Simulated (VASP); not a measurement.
# Geometry relaxation of MgO$_{2}$ (part 1 of 4)

System: MgO$_{2}$ (I4/mcm, 6 atoms in the cell).
Method: Kohn-Sham DFT of a periodic cell, LDA, VASP PAW LDA potentials, recommended, no spin polarisation (VASP 6.6.1).

The structure was built on a prototype by a generator; it need not be a known phase.

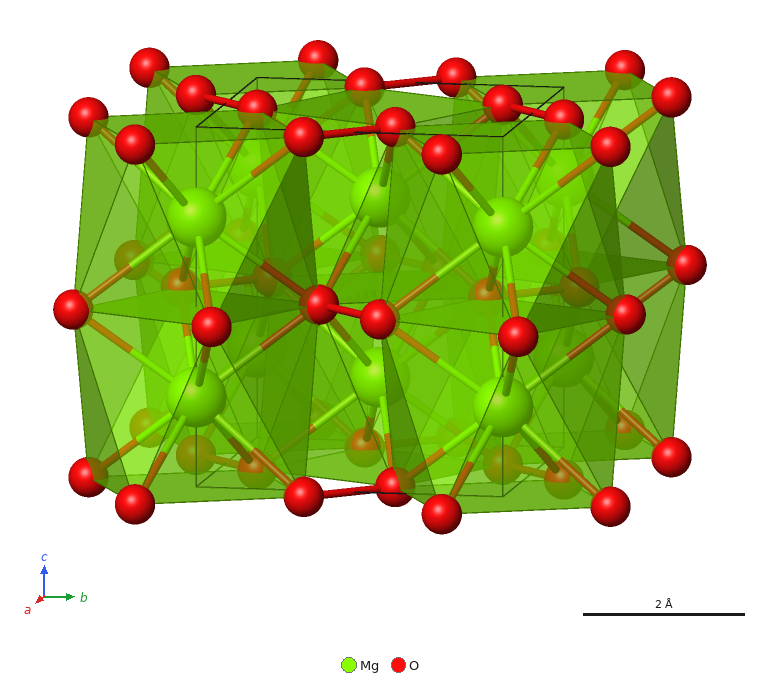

Figure 1. The starting structure (polyhedral view of the cell 2 times as large as that of the calculation, set on its symmetry axes, seen slightly off an axis; polyhedra are completed across the faces of the cell). An atom can appear more than once, as a periodic image.

**Key numbers**

```json
{"quantity": "outcome", "value": "converged"}
{"quantity": "space group (tolerance 0.01 Å)", "value": "I4/mcm (140)"}
{"quantity": "electrons treated", "value": "28"}
{"quantity": "free energy", "value": "−32.3400 eV"}
{"quantity": "gap on the k-point mesh", "value": "4.05 eV"}
{"quantity": "pressure", "value": "103.99 GPa"}
{"quantity": "final volume", "value": "34.26 Å³"}
{"quantity": "largest force (length of the vector) at the end", "value": "under 0.001 eV/Å"}
{"quantity": "final cell", "value": "a = 3.561 Å, b = 3.561 Å, c = 3.561 Å, α = 113.68°, β = 113.68°, γ = 101.35°"}
{"quantity": "hardware", "value": "4 threads of Intel Xeon (Granite Rapids), 64 GiB of memory available, shared host"}
{"quantity": "wall time", "value": "7.4 s (CPU time 28 s)"}
{"quantity": "peak memory", "value": "0.12 GiB"}
```

**Remarks**

The cell was relaxed to the target pressure of the input; what is minimised is then the enthalpy E + pV.

**INCAR**
```
SYSTEM = MgO2
PREC = Accurate
ENCUT = 350
EDIFF = 1E-7
ISMEAR = 0
SIGMA = 0.02
LREAL = .FALSE.
LASPH = .TRUE.
NELM = 60
ALGO = Normal
ISIF = 3
LWAVE = .FALSE.
LCHARG = .FALSE.
GGA = CA
IBRION = 2
NSW = 80
EDIFFG = -0.002
PSTRESS = 1040.0
KPAR = 4
```

**KPOINTS**
```
regular mesh
0
G
  6 6 6
  0 0 0
```

**POSCAR**
```
MgO2                                    
1.0
   -1.9540844242      1.9540844242      2.2780765344
    1.9540844242     -1.9540844242      2.2780765344
    1.9540844242      1.9540844242     -2.2780765344
  Mg              O             
     2     4
Direct
     0.2500000000000000    0.2500000000000000    0.0000000000000000
     0.7500000000000000    0.7500000000000000    0.0000000000000000
     0.1245310933009133    0.6245310933009133    0.7490621866018267
     0.6245310933009133    0.8754689066990867    0.5000000000000000
     0.8754689066990867    0.3754689066990867    0.2509378133981663
     0.3754689066990867    0.1245310933009133    0.5000000000000000
```

Command:
```bash
cat potpaw_LDA.64/Mg/POTCAR potpaw_LDA.64/O/POTCAR > POTCAR
mpirun -np 4 vasp_std > vasp.out
```

**OSZICAR**
```
N       E                     dE             d eps       ncg     rms          rms(c)
DAV:   1     0.117518506676E+03    0.11752E+03   -0.13456E+04  1096   0.112E+03
DAV:   2    -0.320260543529E+02   -0.14954E+03   -0.14657E+03  1486   0.283E+02
DAV:   3    -0.357939805243E+02   -0.37679E+01   -0.37592E+01  1220   0.486E+01
DAV:   4    -0.358087494000E+02   -0.14769E-01   -0.14767E-01  1372   0.334E+00
DAV:   5    -0.358088024944E+02   -0.53094E-04   -0.53093E-04  1220   0.165E-01    0.124E+01
DAV:   6    -0.332019570795E+02    0.26068E+01   -0.45781E+00  1170   0.165E+01    0.573E+00
DAV:   7    -0.327100666284E+02    0.49189E+00   -0.10330E+00  1186   0.845E+00    0.203E+00
DAV:   8    -0.326676250711E+02    0.42442E-01   -0.99645E-02  1206   0.293E+00    0.324E-01
DAV:   9    -0.326664902271E+02    0.11348E-02   -0.13707E-02  1180   0.925E-01    0.149E-01
DAV:  10    -0.326661119799E+02    0.37825E-03   -0.21938E-03  1182   0.357E-01    0.240E-02
DAV:  11    -0.326661043186E+02    0.76614E-05   -0.26746E-05  1248   0.477E-02    0.910E-03
DAV:  12    -0.326661031029E+02    0.12157E-05   -0.62145E-06  1194   0.196E-02    0.109E-03
DAV:  13    -0.326661030980E+02    0.48774E-08   -0.18974E-07   792   0.387E-03
   1 F= -.10080187E+02 E0= -.10080187E+02  d E =-.100802E+02
       N       E                     dE             d eps       ncg     rms          rms(c)
DAV:   1    -0.316472042943E+02    0.10189E+01   -0.13085E+01  1154   0.337E+01    0.497E+00
DAV:   2    -0.311796017297E+02    0.46760E+00   -0.13912E+00  1132   0.926E+00    0.141E+00
DAV:   3    -0.311459472111E+02    0.33655E-01   -0.14632E-01  1224   0.292E+00    0.285E-01
DAV:   4    -0.311425649238E+02    0.33823E-02   -0.49489E-03  1154   0.634E-01    0.876E-02
DAV:   5    -0.311424468843E+02    0.11804E-03   -0.56817E-04  1196   0.185E-01    0.214E-02
DAV:   6    -0.311424475136E+02   -0.62938E-06   -0.18506E-05  1194   0.387E-02    0.474E-03
DAV:   7    -0.311424476564E+02   -0.14275E-06   -0.26841E-07  1252   0.463E-03    0.296E-03
DAV:   8    -0.311424476956E+02   -0.39239E-07   -0.90701E-08   678   0.273E-03
   2 F= -.99170328E+01 E0= -.99170328E+01  d E =0.163155E+00
       N       E                     dE             d eps       ncg     rms          rms(c)
DAV:   1    -0.326255903679E+02   -0.14831E+01   -0.72580E+00  1160   0.246E+01    0.370E+00
DAV:   2    -0.323622690591E+02    0.26332E+00   -0.79421E-01  1146   0.691E+00    0.102E+00
DAV:   3    -0.323438782555E+02    0.18391E-01   -0.80196E-02  1222   0.212E+00    0.198E-01
DAV:   4    -0.323420005469E+02    0.18777E-02   -0.29537E-03  1156   0.484E-01    0.650E-02
DAV:   5    -0.323419328947E+02    0.67652E-04   -0.38350E-04  1176   0.151E-01    0.161E-02
DAV:   6    -0.323419328834E+02    0.11291E-07   -0.12545E-05  1204   0.315E-02    0.422E-03
DAV:   7    -0.323419329740E+02   -0.90605E-07   -0.10048E-07   996   0.283E-03
   3 F= -.10101028E+02 E0= -.10101028E+02  d E =-.208402E-01
       N       E                     dE             d eps       ncg     rms          rms(c)
DAV:   1    -0.323342452802E+02    0.76876E-02   -0.38947E-04  1162   0.181E-01    0.278E-02
DAV:   2    -0.323342304690E+02    0.14811E-04   -0.44586E-05  1140   0.517E-02    0.762E-03
DAV:   3    -0.323342294619E+02    0.10071E-05   -0.43875E-06  1242   0.157E-02    0.153E-03
DAV:   4    -0.323342293338E+02    0.12808E-06   -0.14378E-07   640   0.350E-03    0.441E-04
DAV:   5    -0.323342293261E+02    0.76932E-08   -0.16811E-08   558   0.113E-03
   4 F= -.10101036E+02 E0= -.10101036E+02  d E =-.208490E-01
       N       E                     dE             d eps       ncg     rms          rms(c)
DAV:   1    -0.323430123351E+02   -0.87830E-02   -0.33783E-01  1108   0.530E+00    0.379E-01
DAV:   2    -0.323402889650E+02    0.27234E-02   -0.57560E-03  1234   0.650E-01    0.215E-01
DAV:   3    -0.323389082877E+02    0.13807E-02   -0.21508E-03  1172   0.392E-01    0.320E-02
DAV:   4    -0.323388872791E+02    0.21009E-04   -0.94146E-05  1142   0.813E-02    0.519E-03
DAV:   5    -0.323388865213E+02    0.75783E-06   -0.17522E-06  1270   0.117E-02    0.200E-03
DAV:   6    -0.323388864943E+02    0.27050E-07   -0.91465E-08   684   0.278E-03
   5 F= -.10100839E+02 E0= -.10100839E+02  d E =0.197683E-03
       N       E                     dE             d eps       ncg     rms          rms(c)
DAV:   1    -0.323387791158E+02    0.10741E-03   -0.92441E-02  1108   0.277E+00    0.198E-01
DAV:   2    -0.323380270082E+02    0.75211E-03   -0.15784E-03  1226   0.340E-01    0.112E-01
DAV:   3    -0.323376480564E+02    0.37895E-03   -0.60524E-04  1174   0.207E-01    0.172E-02
DAV:   4    -0.323376420510E+02    0.60054E-05   -0.28068E-05  1140   0.440E-02    0.285E-03
DAV:   5    -0.323376418413E+02    0.20962E-06   -0.54737E-07  1240   0.658E-03    0.105E-03
DAV:   6    -0.323376418450E+02   -0.36382E-08   -0.26553E-08   632   0.150E-03
   6 F= -.10102053E+02 E0= -.10102053E+02  d E =-.101706E-02
       N       E                     dE             d eps       ncg     rms          rms(c)
DAV:   1    -0.323427032063E+02   -0.50614E-02   -0.16111E-01  1080   0.352E+00    0.158E-01
DAV:   2    -0.323426030190E+02    0.10019E-03   -0.29033E-03  1312   0.443E-01    0.925E-02
DAV:   3    -0.323424297980E+02    0.17322E-03   -0.25522E-04  1164   0.145E-01    0.121E-02
DAV:   4    -0.323424269743E+02    0.28237E-05   -0.14661E-05  1176   0.334E-02    0.497E-03
DAV:   5    -0.323424264405E+02    0.53382E-06   -0.19779E-06  1292   0.119E-02    0.133E-03
DAV:   6    -0.323424264377E+02    0.27053E-08   -0.17234E-07   646   0.369E-03
   7 F= -.10101899E+02 E0= -.10101899E+02  d E =0.154675E-03
       N       E                     dE             d eps       ncg     rms          rms(c)
DAV:   1    -0.323400728138E+02    0.23536E-02   -0.52229E-02  1080   0.200E+00    0.901E-02
DAV:   2    -0.323400396580E+02    0.33156E-04   -0.93988E-04  1310   0.252E-01    0.526E-02
DAV:   3    -0.323399833850E+02    0.56273E-04   -0.80275E-05  1166   0.814E-02    0.697E-03
DAV:   4    -0.323399824701E+02    0.91498E-06   -0.46572E-06  1178   0.189E-02    0.278E-03
DAV:   5    -0.323399822874E+02    0.18262E-06   -0.59407E-07  1242   0.658E-03    0.745E-04
DAV:   6    -0.323399822854E+02    0.20527E-08   -0.54757E-08   628   0.207E-03
   8 F= -.10102258E+02 E0= -.10102258E+02  d E =-.205107E-03
```

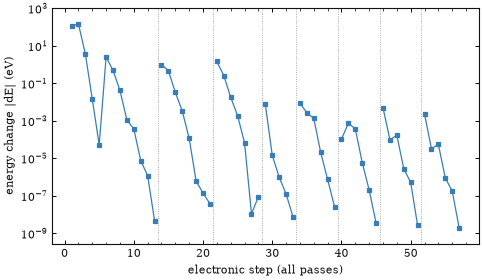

Figure 2. Convergence of the self-consistent field: energy change |dE| against the electronic step. Each stretch between dotted lines is the SCF of one geometry step of a relaxation. The 8 ionic steps take 5 to 13 electronic steps each. The density is held fixed in the first few steps, and dE rises again when its update begins.

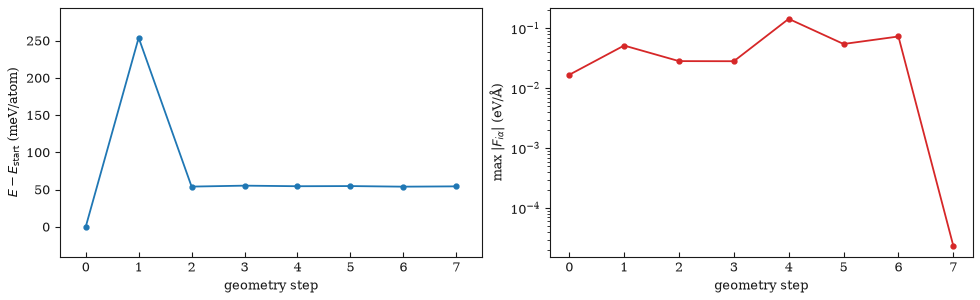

Figure 3. Progress of the relaxation, step by step (steps are counted from 0).

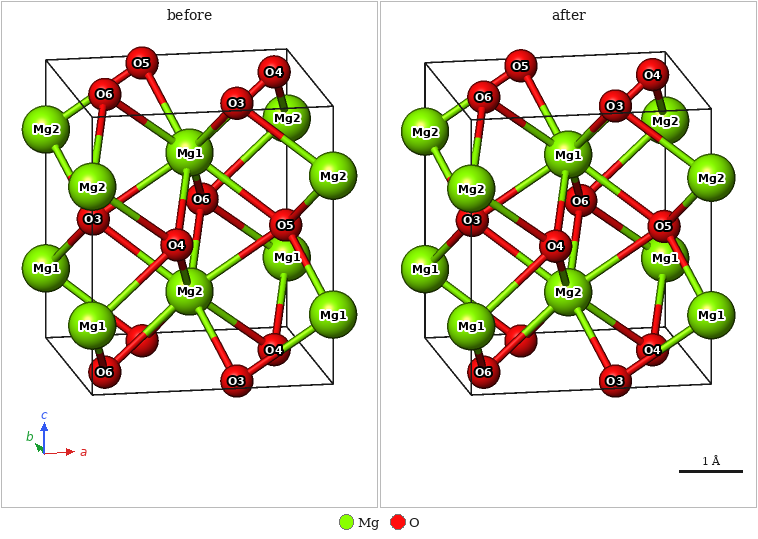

Figure 4. Before (left) and after (right) the relaxation, at one scale (ball-and-stick view of the cell 2 times as large as that of the calculation, set on its symmetry axes, seen slightly off an axis). The atoms keep their places relative to the cell (all moves are under 0.005 Å). Cell: a = b 3.908 → 3.896 Å (−0.3 %), c 4.556 → 4.514 Å (−0.9 %). Volume −1.5 %. Among the contacts that change: Mg1–O3 1.920 → 1.910 Å, O3–O5 1.377 → 1.372 Å. The space group stays I4/mcm (No. 140). After 7 geometry steps the energy has risen by 54.4 meV per atom. The largest force component goes from 0.017 to under 0.0001 eV/Å. (Atoms are counted from 1 in the order of the input.)

**Parts of OUTCAR**
```
SYSTEM = MgO2
   PREC = Accurate
   ENCUT = 350
   EDIFF = 1E-7
   ISMEAR = 0
   LREAL = .FALSE.
   LASPH = .TRUE.
   NELM = 60
   ISIF = 3
   GGA = CA
   IBRION = 2
   NSW = 80
   EDIFFG = -0.002
   PSTRESS = 1040.0

 ion  position               nearest neighbor table
   1  0.250  0.250  0.000-   3 1.92   4 1.92   5 1.92   6 1.92   6 1.92   5 1.92   4 1.92   3 1.92
                             2 2.28   2 2.28   3 2.74   3 2.74   6 2.74   4 2.74   5 2.74   4 2.74
   2  0.750  0.750  0.000-   3 1.92   5 1.92   4 1.92   5 1.92   4 1.92   6 1.92   6 1.92   3 1.92
                             1 2.28   1 2.28   3 2.74   3 2.74   6 2.74   4 2.74   6 2.74   4 2.74
   3  0.125  0.625  0.749-   5 1.38   1 1.92   2 1.92   2 1.92   1 1.92   1 2.74   2 2.74   2 2.74
                             1 2.74
   4  0.625  0.875  0.500-   6 1.38   2 1.92   1 1.92   2 1.92   1 1.92   1 2.74   2 2.74   1 2.74
                             2 2.74
   5  0.875  0.375  0.251-   3 1.38   2 1.92   1 1.92   2 1.92   1 1.92   1 2.74   1 2.74   2 2.74
                             2 2.74
   6  0.375  0.125  0.500-   4 1.38   1 1.92   2 1.92   1 1.92   2 1.92   2 2.74   2 2.74   1 2.74
                             1 2.74

  LATTYP: Found a body centered tetragonal cell.
 ALAT       =     3.9081688484
 C/A-ratio  =     1.1658025141

  Lattice vectors:

 A1 = (  -1.9540844242,   1.9540844242,   2.2780765344)
 A2 = (   1.9540844242,  -1.9540844242,   2.2780765344)
 A3 = (   1.9540844242,   1.9540844242,  -2.2780765344)

Analysis of symmetry for initial positions (statically):
=====================================================================
 Subroutine PRICEL returns:
 Original cell was already a primitive cell.

 Routine SETGRP: Setting up the symmetry group for a
 body centered tetragonal supercell.

 Subroutine GETGRP returns: Found 16 space group operations
 (whereof  8 operations were pure point group operations)
 out of a pool of 16 trial point group operations.

The static configuration has the point symmetry C_4h.
 The point group associated with its full space group is D_4h.

Analysis of symmetry for dynamics (positions and initial velocities):
=====================================================================
 Subroutine PRICEL returns:
 Original cell was already a primitive cell.

 Routine SETGRP: Setting up the symmetry group for a
 body centered tetragonal supercell.

 Subroutine GETGRP returns: Found 16 space group operations
 (whereof  8 operations were pure point group operations)
 out of a pool of 16 trial point group operations.

The dynamic configuration has the point symmetry C_4h.
 The point group associated with its full space group is D_4h.

 Subroutine INISYM returns: Found 16 space group operations
 (whereof  8 operations are pure point group operations),
 and found     1 'primitive' translations

----------------------------------------------------------------------------------------

                                     Primitive cell

  volume of cell :      34.7948

  direct lattice vectors                    reciprocal lattice vectors
    -1.954084424  1.954084424  2.278076534     0.000000000  0.255874308  0.219483407
     1.954084424 -1.954084424  2.278076534     0.255874308  0.000000000  0.219483407
     1.954084424  1.954084424 -2.278076534     0.255874308  0.255874308  0.000000000

  length of vectors
     3.581413767  3.581413767  3.581413767     0.337112189  0.337112189  0.361860917

  position of ions in fractional coordinates (direct lattice)
     0.250000000  0.250000000  0.000000000
     0.750000000  0.750000000  0.000000000
     0.124531093  0.624531093  0.749062187
     0.624531093  0.875468907  0.500000000
     0.875468907  0.375468907  0.250937813
     0.375468907  0.124531093  0.500000000

  ion indices of the primitive-cell ions
   primitive index   ion index
                 1           1
                 2           2
                 3           3
                 4           4
                 5           5
                 6           6

----------------------------------------------------------------------------------------

 KPOINTS: regular mesh

Automatic generation of k-mesh.
 Grid dimensions read from file:
 generate k-points for:    6    6    6

 Generating k-lattice:

  Cartesian coordinates                     Fractional coordinates (reciprocal lattice)
     0.000000000  0.042645718  0.036580568     0.166666667 -0.000000000  0.000000000
     0.042645718  0.000000000  0.036580568    -0.000000000  0.166666667  0.000000000
     0.042645718  0.042645718  0.000000000     0.000000000  0.000000000  0.166666667

  Length of vectors
     0.056185365  0.056185365  0.060310153

  Shift w.r.t. Gamma in fractional coordinates (k-lattice)
     0.000000000  0.000000000  0.000000000

 Subroutine IBZKPT returns following result:
 ===========================================

 Found     30 irreducible k-points:

 Following reciprocal coordinates:
            Coordinates               Weight
  0.000000  0.000000  0.000000      1.000000
  0.166667 -0.000000  0.000000      8.000000
  0.333333 -0.000000  0.000000      8.000000
  0.500000  0.000000  0.000000      4.000000
  0.166667  0.166667  0.000000      8.000000
  0.333333  0.166667  0.000000     16.000000
  0.500000  0.166667  0.000000     16.000000
 -0.333333  0.166667 -0.000000     16.000000
 -0.166667  0.166667  0.000000      4.000000
  0.333333  0.333333  0.000000      8.000000
  0.500000  0.333333  0.000000     16.000000
 -0.333333  0.333333  0.000000      4.000000
  0.500000  0.500000  0.000000      2.000000
  0.166667  0.166667  0.166667      8.000000
  0.333333  0.166667  0.166667      8.000000
 -0.166667  0.166667  0.166667      4.000000
  0.333333  0.333333  0.166667      4.000000
 -0.333333  0.333333  0.166667      8.000000
 -0.166667  0.333333  0.166667      8.000000
  0.500000  0.500000  0.166667      4.000000
 -0.333333  0.500000  0.166667     16.000000
 -0.166667  0.500000  0.166667      8.000000
 -0.333333 -0.333333  0.166667      8.000000
 -0.166667 -0.333333  0.166667      8.000000
 [... further k-points ...]
```

(Continued in part 2 of 4.)

Follow-up:

A setting needs another look in the VASP run above. ENCUT = 350 eV lies below the default cutoff (ENMAX) of the O potential. An incomplete basis shows most in the stress, where it acts as a false pressure (Pulay stress), and so also in a relaxed cell. The usual choice for stresses is about 1.3 times the largest ENMAX.

So the calculation was run again with this line in the INCAR, all else as before:

```
ENCUT = 520
```

|  | first run | second run |
| --- | --- | --- |
| relaxed volume per atom (Å³) | 5.71 | 6.00 |
| relaxed length of the first cell vector (Å) | 3.561 | 3.625 |
| gap on the k mesh (eV) | 4.05 | 3.85 |

With the change the relaxed volume per atom grows by 0.29 Å³ (5.1 %) and the gap falls by 0.20 eV. As far as this setting goes, the second run's values are the better ones. The other settings and the input cell are as before, and weren't tested.

Both runs used VASP 6.6.1, the later one in a build with local bug fixes that don't change this comparison. The second took 37 s on one core of an Intel Xeon 6975P-C, on a shared host.
